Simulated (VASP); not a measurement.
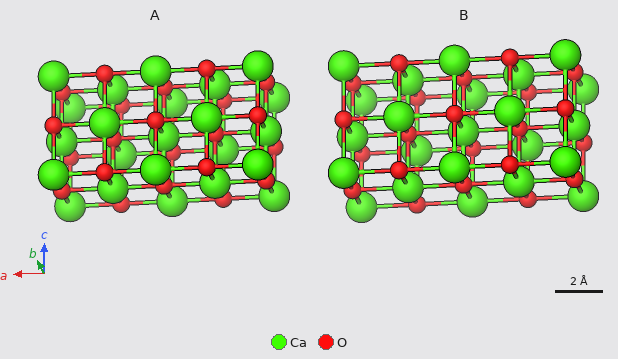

Two geometries of a crystal of CaO (a generated structure, set up in Fm-3m), drawn at one scale. One is the start of a relaxation, the other its converged end. A ball-and-stick model of the conventional cell (4 times the calculation's cell), repeated 2 × 1 × 1 with one cell outlined, seen from a free direction. Lengths and directions refer to the drawn axes.

Theory: VASP 6.6.1, Kohn-Sham DFT of a periodic cell, PBE, VASP PAW PBE potentials, recommended. Set-up: plane-wave cutoff 230 eV; k-point mesh 10 × 10 × 10; occupations gaussian; smearing width 0.02 eV; no spin polarisation.

**Which one is relaxed?**

Structure A is the relaxed one. The run lets cell and atoms move. After 16 geometry steps the energy has fallen by 812 meV per atom. All forces vanish by symmetry, so only the cell relaxes. The pressure goes from −75.38 to 0.06 GPa. The atoms keep their places relative to the cell (all moves are under 0.005 Å). The volume changes by −21.9 %, with a = b = c 4.780 → 4.402 Å (−7.9 %). Some distances before and after: Ca–Ca 3.380 → 3.112 Å, Ca–O 2.390 → 2.201 Å. The space group stays Fm-3m (No. 225). At step 1 the optimiser overshot: the energy rose above the start, and the next steps came back. The volume changes by over a tenth within one run on a fixed set of plane waves, so the end point should be relaxed again from the new cell. It ran on 1 thread of Intel(R) Xeon(R) Platinum 8488C (Sapphire Rapids) (shared host).

The PBE cell relaxation behind this (2 atoms in its input) took 64 s on one MPI rank of Intel Xeon Platinum 8488C (Sapphire Rapids). Launch command: `mpirun -np 1 vasp_std > vasp.out`. The machine was shared with other jobs, which can slow a run.

A closer look at the VASP input:

A setting needs another look in the VASP run above. ENCUT = 230 eV lies below the default cutoff (ENMAX) of the O potential. An incomplete basis shows most in the stress, where it acts as a false pressure (Pulay stress), and so also in a relaxed cell. The usual choice for stresses is about 1.3 times the largest ENMAX.

So the calculation was run again with this line in the INCAR, and nothing else changed:

```
ENCUT = 520
```

|  | first run | second run |
| --- | --- | --- |
| relaxed volume per atom (Å³) | 10.66 | 14.16 |
| relaxed length of the first cell vector (Å) | 3.112 | 3.422 |
| gap on the k mesh (eV) | 3.15 | 3.64 |

With the change the relaxed volume per atom grows by 3.50 Å³ (33 %) and the gap rises by 0.49 eV. As far as this setting goes, the second run's values are the better ones. The other settings and the input cell are as before, and weren't tested. The table's cell vectors are those of the input file, which needn't be the axes named or drawn above.

Both runs used VASP 6.6.1, the later one in a build with local bug fixes that don't change this comparison. The second took 19 s on one core of an Intel Xeon 6975P-C, on a shared host.
